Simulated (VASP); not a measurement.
System: CsCl-type SrTe, space group Pm-3m, 2 atoms in the cell; cubic a = 4.088 Å. Starting point: HSE06, VASP PAW PBE potentials, release 64 (Te_GW, Sr_sv_GW), no spin polarisation, no spin-orbit coupling, 4×4×4 k mesh, 450 eV cutoff, Gaussian smearing of 0.01 eV (VASP 6.6.1). Many-body step: G0W0 with GW iterations 1, cutoff of the response function 80 eV, frequency points 50 and empty bands 110.

In HSE06 the smallest gap over these k points is 1.10 eV, with direct gaps of 1.10 eV at M, 2.43 eV at Γ and 3.71 eV at X.

Question: What does G0W0 give?

Answer: Over the k points that were corrected, the smallest gap goes from 1.10 eV in HSE06 (direct at M) to 1.44 eV in G0W0 (direct at M), a change of +0.34 eV (+31 %). Counted from the valence top, the lowest empty level moves by +0.34 eV at M, +0.40 eV at Γ and +0.43 eV at X; over the 10 points that were corrected the shifts run from +0.30 to +0.46 eV: a spread of 0.16 eV on a mean of 0.39 eV, so one scissor shift doesn't describe this level. Down to 4.6 eV under the top, the filled levels keep their spacing within a few percent.

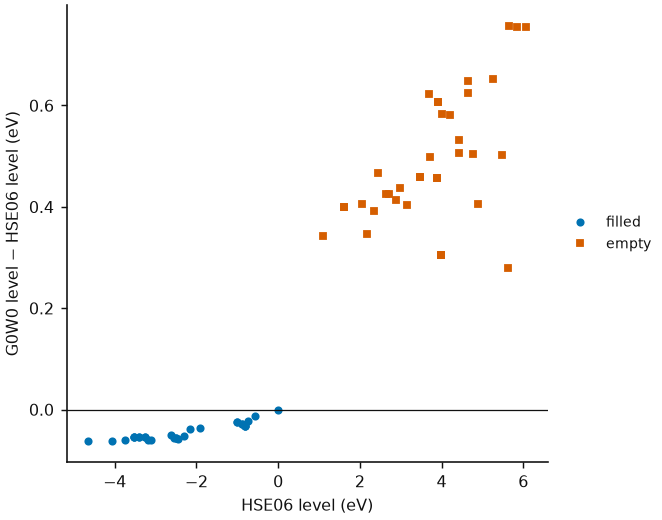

Change of each level from HSE06 to G0W0 against its HSE06 energy, both sets counted from their own valence top.

```csv
k point,HSE06 direct gap (eV),G0W0 direct gap (eV)
M,1.10,1.44
Γ,2.43,2.86
X,3.71,4.15
```

Bands, screening cutoff and mesh are small and nothing is extrapolated, so the quasiparticle values aren't converged. The PAW data sets were made with another functional. Spin-orbit coupling is left out, which matters for Te. The usual form of SrTe is rocksalt. The cell was derived from a database entry in an earlier step, so it needn't be the measured one.

Time and hardware: the VASP run behind this (2 atoms in its input) took 19 min of wall time on one MPI rank of Intel Xeon Platinum 8488C (Sapphire Rapids). The command was `mpirun -np 1 vasp_std > vasp.out`. The host was shared with other jobs, which can slow a run.

A closer look at the VASP input:

There is a warning in the output of the VASP run above:

```
Automatic setting of frequency mesh for GW failed. Frequency mesh
properly not suitable for determining QP energies. Consider
increasing number of kpoints.
```

The frequency grid, with NOMEGA = 50 and OMEGAMAX left to VASP, is too coarse for a Kohn–Sham gap of 1.10 eV. The warning speaks of k-points, but it appears when OMEGAMAX/NOMEGA is more than about half the Kohn–Sham gap, and a denser frequency grid ends it on the same k mesh.

The run was repeated with these lines in the INCAR, all else as before:

```
NOMEGA = 96
OMEGAMAX = 30
```

The warning no longer appears. A third run, with NOMEGA = 192, tests whether that is enough.

|  | first run | second run | third run |
| --- | --- | --- | --- |
| quasiparticle gap (eV) | 1.44 | 1.40 | 1.39 |

Here the coarse grid did little harm: the three gaps lie within 0.05 eV. That could only be known by checking. The k mesh, the bands and the response cutoff are unchanged, so this says nothing about their convergence.

All runs used VASP 6.6.1, the later ones in a build with local bug fixes that don't change this comparison. The second took 22 min on one core of an Intel Xeon 6975P-C, on a shared host.
